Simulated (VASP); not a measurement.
## Workfunction calculation of VN (part 2 of 2)

The same run, continued: VN (slab, 6 atoms in the cell); Kohn-Sham DFT of a periodic cell, PBE, VASP PAW PBE potentials, recommended, no spin polarisation (VASP 6.6.1); cutoff 240 eV, 11×11×1 k-mesh, methfessel-paxton of 0.1 eV. 

Geometry of the input (Å; fractional positions):
```
2.9125  0.0000  0.0000
0.0000  2.9125  0.0000
0.0000  0.0000  21.9889
V  0.0000  0.0000  0.4063
V  0.5000  0.5000  0.4985
V  0.0000  0.0000  0.5850
N  0.5000  0.5000  0.4063
N  1.0000  0.0000  0.4966
N  0.5000  0.5000  0.5962
```

### Parts of OUTCAR, continued
```
 dipolmoment           0.000000      0.000000      0.020331 electrons x Angstroem

 Free energy of the ion-electron system (eV)
  ---------------------------------------------------
  ext. energy  EPLUGINS =         0.00000000
  ---------------------------------------------------
  free energy    TOTEN  =       -56.78371279 eV

  energy without entropy =      -56.77825817  energy(sigma->0) =      -56.78189458

 E-fermi :   0.7090     XC(G=0):  -4.8427

 val. band max:        0.7063597745   @ k =   0.1818   0.0909   0.0000
 cond. band min:       0.7239543776   @ k =   0.2727   0.2727   0.0000
 fundamental gap:      0.0175946031
 Fermi energy:         0.7089543103

 k-point     1 :       0.0000    0.0000    0.0000
  band No.  band energies     occupation
      1     -64.6470      2.00000
      2     -64.6044      2.00000
      3     -64.4692      2.00000
      4     -38.5243      2.00000
      5     -38.4427      2.00000
      6     -38.3978      2.00000
      7     -38.3978      2.00000
      8     -38.3493      2.00000
      9     -38.3493      2.00000
     10     -38.2289      2.00000
     11     -38.2289      2.00000
     12     -38.1405      2.00000
     13     -17.2106      2.00000
     14     -15.6804      2.00000
     15     -15.4328      2.00000
     16      -5.8631      2.00000
     17      -4.4254      2.00000
     18      -3.2883      2.00000
     19      -3.2360      2.00000
     20      -3.2360      2.00000
     21      -2.8472      2.00000
     22      -2.0129      2.00000
     23      -2.0129      2.00000
     24      -1.7821      2.00000
     25      -1.4524      2.00000
     26      -1.4524      2.00000
     27      -0.8729      2.00000
     28       0.0366      2.00000
     29       0.0366      2.00000
     30       0.1986      2.00000
     31       0.3937      2.00008
     32       0.8921     -0.02647

 k-point     2 :       0.0909    0.0000    0.0000
  band No.  band energies     occupation
      1     -64.6441      2.00000
      2     -64.6008      2.00000
      3     -64.4666      2.00000
      4     -38.5162      2.00000
      5     -38.4617      2.00000
      6     -38.3903      2.00000
      7     -38.3858      2.00000
      8     -38.3632      2.00000
      9     -38.3387      2.00000
     10     -38.2428      2.00000
     11     -38.2312      2.00000
     12     -38.1327      2.00000
     13     -17.1085      2.00000
     14     -15.5927      2.00000
     15     -15.3481      2.00000
     16      -5.8705      2.00000
     17      -4.5818      2.00000
     18      -3.8726      2.00000
     19      -3.5119      2.00000
     20      -3.3482      2.00000
     21      -2.8153      2.00000
     22      -2.5639      2.00000
     23      -2.3978      2.00000
     24      -1.9199      2.00000
     25      -1.6669      2.00000
     26      -1.0784      2.00000
     27      -0.4446      2.00000
     28      -0.0518      2.00000
     29       0.0062      2.00000
     30       0.3642      2.00001
     31       0.7721      0.13313
     32       1.6269     -0.00000

 k-point     3 :       0.1818    0.0000    0.0000
  band No.  band energies     occupation
      1     -64.6379      2.00000
      2     -64.5948      2.00000
      3     -64.4641      2.00000
      4     -38.5293      2.00000
      5     -38.5030      2.00000
      6     -38.4210      2.00000
      7     -38.4137      2.00000
      8     -38.3625      2.00000
      9     -38.3318      2.00000
     10     -38.2687      2.00000
     11     -38.2393      2.00000
     12     -38.1320      2.00000
     13     -16.8225      2.00000
     14     -15.3547      2.00000
     15     -15.1124      2.00000
     16      -5.9686      2.00000
     17      -5.3748      2.00000
     18      -4.2167      2.00000
     19      -4.1321      2.00000
     20      -3.8952      2.00000
     21      -3.5407      2.00000
     22      -3.3178      2.00000
     23      -3.1652      2.00000
     24      -2.7454      2.00000
     25      -0.9846      2.00000
     26      -0.3724      2.00000
     27       0.0245      2.00000
     28       0.0594      2.00000
     29       0.1150      2.00000
     30       0.7049      1.06862
     31       1.0911     -0.00000
     32       1.6982     -0.00000

 k-point     4 :       0.2727    0.0000    0.0000
  band No.  band energies     occupation
      1     -64.6293      2.00000
      2     -64.5850      2.00000
      3     -64.4619      2.00000
      4     -38.5839      2.00000
      5     -38.5498      2.00000
      6     -38.4748      2.00000
      7     -38.4401      2.00000
      8     -38.3505      2.00000
      9     -38.3257      2.00000
     10     -38.2799      2.00000
     11     -38.2414      2.00000
     12     -38.1302      2.00000
     13     -16.4087      2.00000
     14     -15.0357      2.00000
     15     -14.7711      2.00000
     16      -6.4090      2.00000
     17      -6.2028      2.00000
     18      -4.8009      2.00000
     19      -4.7850      2.00000
     20      -4.6543      2.00000
     21      -4.1311      2.00000
     22      -3.8976      2.00000
     23      -3.6040      2.00000
     24      -3.4847      2.00000
     25      -0.1055      2.00000
     26       0.2089      2.00000
     27       0.2394      2.00000
     28       0.4460      2.00127
     29       0.6573      1.75834
     30       1.1618     -0.00000
     31       1.2236     -0.00000
     32       1.8730     -0.00000

 k-point     5 :       0.3636    0.0000    0.0000
  band No.  band energies     occupation
      1     -64.6216      2.00000
      2     -64.5756      2.00000
      3     -64.4597      2.00000
      4     -38.6378      2.00000
      5     -38.6062      2.00000
      6     -38.5436      2.00000
      7     -38.4277      2.00000
      8     -38.3413      2.00000
      9     -38.3123      2.00000
     10     -38.2758      2.00000
     11     -38.2514      2.00000
     12     -38.1367      2.00000
     13     -15.9697      2.00000
     14     -14.7433      2.00000
     15     -14.4098      2.00000
     16      -7.2118      2.00000
     17      -6.7307      2.00000
     18      -5.6413      2.00000
     19      -5.2728      2.00000
     20      -5.0685      2.00000
     21      -4.4273      2.00000
     22      -4.2807      2.00000
     23      -4.0142      2.00000
     24      -3.7971      2.00000
     25       0.5212      2.02328
     26       0.5252      2.02607
     27       0.8147     -0.06025
     28       0.9312     -0.00729
     29       1.2824     -0.00000
     30       1.3209     -0.00000
     31       1.6493     -0.00000
     32       2.2135     -0.00000

 [... the levels of 15 k-points are left out ...]

 k-point    21 :       0.4545    0.4545    0.0000
  band No.  band energies     occupation
      1     -64.5925      2.00000
      2     -64.5453      2.00000
      3     -64.4337      2.00000
      4     -38.6180      2.00000
      5     -38.6148      2.00000
      6     -38.5311      2.00000
      7     -38.5241      2.00000
      8     -38.4300      2.00000
      9     -38.3918      2.00000
     10     -38.3901      2.00000
     11     -38.3414      2.00000
     12     -38.1878      2.00000
     13     -16.0294      2.00000
     14     -14.9645      2.00000
     15     -14.5322      2.00000
     16      -5.9731      2.00000
     17      -5.8554      2.00000
     18      -4.9642      2.00000
     19      -4.4476      2.00000
     20      -4.3792      2.00000
     21      -3.7627      2.00000
     22      -3.5641      2.00000
     23      -3.2047      2.00000
     24      -2.2492      2.00000
     25      -1.8461      2.00000
     26      -1.3343      2.00000
     27       0.6664      1.65292
     28       0.7014      1.12706
     29       1.2580     -0.00000
     30       2.0337     -0.00000
     31       2.2023     -0.00000
     32       2.4019     -0.00000

------------------------ aborting loop because EDIFF is reached ----------------------------------------

  FORCE on cell =-STRESS in cart. coord.  units (eV):
  Direction    XX          YY          ZZ          XY          YZ          ZX
  --------------------------------------------------------------------------------------
  -------------------------------------------------------------------------------------
  Total      -32.6538527    -32.6538527    -26.2915900      0.0000000     -0.0000000      0.0000000
  in kB     -280.4867229   -280.4867229   -225.8368098      0.0000000     -0.0000000      0.0000000
  external PRESSURE =    -262.2700852 kB  Pullay stress =       0.0000000 kB

 VOLUME and BASIS-vectors are now :
 -----------------------------------------------------------------------------
  energy-cutoff  :      240.00
  volume of cell :      186.52
      direct lattice vectors                 reciprocal lattice vectors
     2.912488010  0.000000000  0.000000000     0.343349053  0.000000000  0.000000000
     0.000000000  2.912488010  0.000000000     0.000000000  0.343349053  0.000000000
     0.000000000  0.000000000 21.988945920     0.000000000  0.000000000  0.045477396

 POSITION                                       TOTAL-FORCE (eV/Angst)
 -----------------------------------------------------------------------------------
      0.00000      0.00000      8.93503         0.000000     -0.000000      1.484872
      1.45624      1.45624     10.96239        -0.000000     -0.000000     -0.015131
      0.00000      0.00000     12.86395         0.000000     -0.000000     -0.003479
      1.45624      1.45624      8.93503        -0.000000      0.000000     -1.473166
      0.00000      0.00000     10.91999        -0.000000     -0.000000     -0.011595
      1.45624      1.45624     13.11051        -0.000000     -0.000000      0.018498
 -----------------------------------------------------------------------------------
    total drift:                                0.000000      0.000000      0.000168

  FREE ENERGIE OF THE ION-ELECTRON SYSTEM (eV)
  ---------------------------------------------------
  free  energy   TOTEN  =       -56.7837127925 eV

  energy  without entropy=      -56.7782581670  energy(sigma->0) =      -56.78189458

 vacuum level on the upper side and lower side of the slab         4.629         4.192
```

### CONTCAR
```
VN
   1.00000000000000
     2.9124880100000001    0.0000000000000000    0.0000000000000000
     0.0000000000000000    2.9124880100000001    0.0000000000000000
     0.0000000000000000    0.0000000000000000   21.9889459199999990
  V               N
     3     3
Selective dynamics
Direct
     0.0000000000000000    0.0000000000000000    0.4063420299999976   F   F   F
     0.5000000000000000    0.5000000000000000    0.4985408764545554   T   T   T
     0.0000000000000000    0.0000000000000000    0.5850190426041877   T   T   T
     0.5000000000000000    0.5000000000000000    0.4063420299999976   F   F   F
     0.0000000000000000    0.0000000000000000    0.4966127390030479   T   T   T
     0.5000000000000000    0.5000000000000000    0.5962318384356280   T   T   T

  0.00000000E+00  0.00000000E+00  0.00000000E+00
  0.00000000E+00  0.00000000E+00  0.00000000E+00
  0.00000000E+00  0.00000000E+00  0.00000000E+00
  0.00000000E+00  0.00000000E+00  0.00000000E+00
  0.00000000E+00  0.00000000E+00  0.00000000E+00
  0.00000000E+00  0.00000000E+00  0.00000000E+00
```

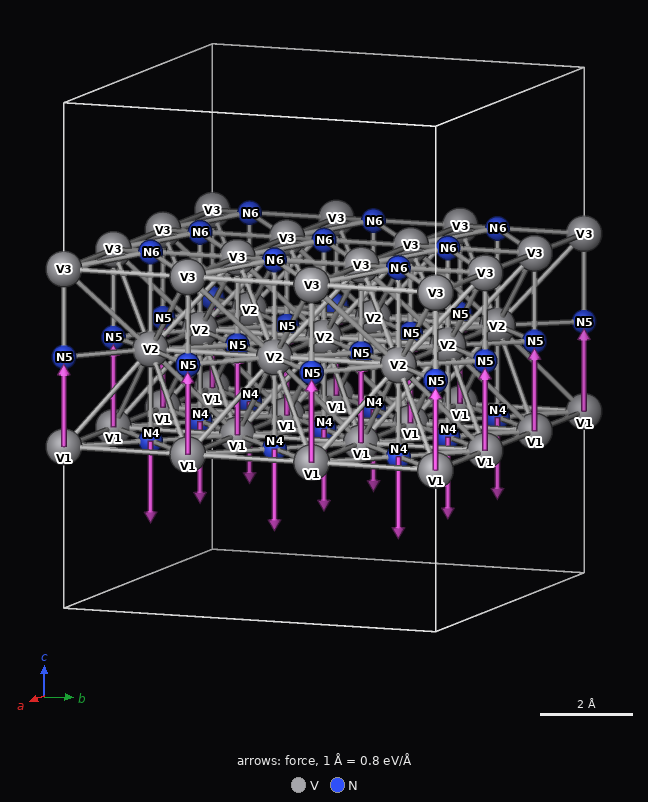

Fig. 1: Forces on the atoms as pink arrows (ball-and-stick view of the 3 × 3 repeat of the cell, with the vacuum cut short, seen slightly off an axis; atoms are numbered from 1 in the order of the input); the smallest are left out. The largest act on V1 (1.48 eV/Å); N4 (1.47 eV/Å). The geometry is not a stationary point of this energy.

### Results in brief

- outcome: converged
- electrons treated: 54
- free energy: −56.7837 eV
- Fermi energy of the self-consistent step: 0.709 eV
- gap on the k-point mesh: none (metallic)
- largest force (length of the vector), held atoms and coordinates included: 1.485 eV/Å
- hardware: 2 threads of Intel Xeon (Granite Rapids), 64 GiB of memory available, shared host
- wall time: 20 s (CPU time 39 s)
- peak memory: 0.16 GiB

The run has no spin polarisation, so a magnetic state may lie lower.

Refining the calculation:

There is a fault in the input of the VASP run above. ENCUT = 240 eV lies below the default cutoff (ENMAX) of the N potential. An incomplete basis shows most in the stress, where it acts as a false pressure (Pulay stress), and so also in a relaxed cell. The usual choice for stresses is about 1.3 times the largest ENMAX.

So the calculation was run again with this line in the INCAR, all else as before:

```
ENCUT = 520
```

|  | first run | second run |
| --- | --- | --- |
| pressure (GPa) | -26.23 | -3.37 |
| largest force on an atom, counting any that are held fixed (eV/Å) | 1.485 | 1.546 |
| work function, upper side (eV) | 3.92 | 3.86 |

With the change the pressure rises by 22.86 GPa and the largest force rises by 0.061 eV/Å. As far as this setting goes, the second run's values are the better ones. The other settings and the input cell are as before, and weren't tested.

Both runs used VASP 6.6.1, the later one in a build with local bug fixes that don't change this comparison. The second took 231 s on one core of an Intel Xeon 6975P-C, on a shared host.

Launch command:

```sh
cat potpaw_PBE.64/V_sv/POTCAR potpaw_PBE.64/N/POTCAR > POTCAR
mpirun -np 2 vasp_std > vasp.out
```
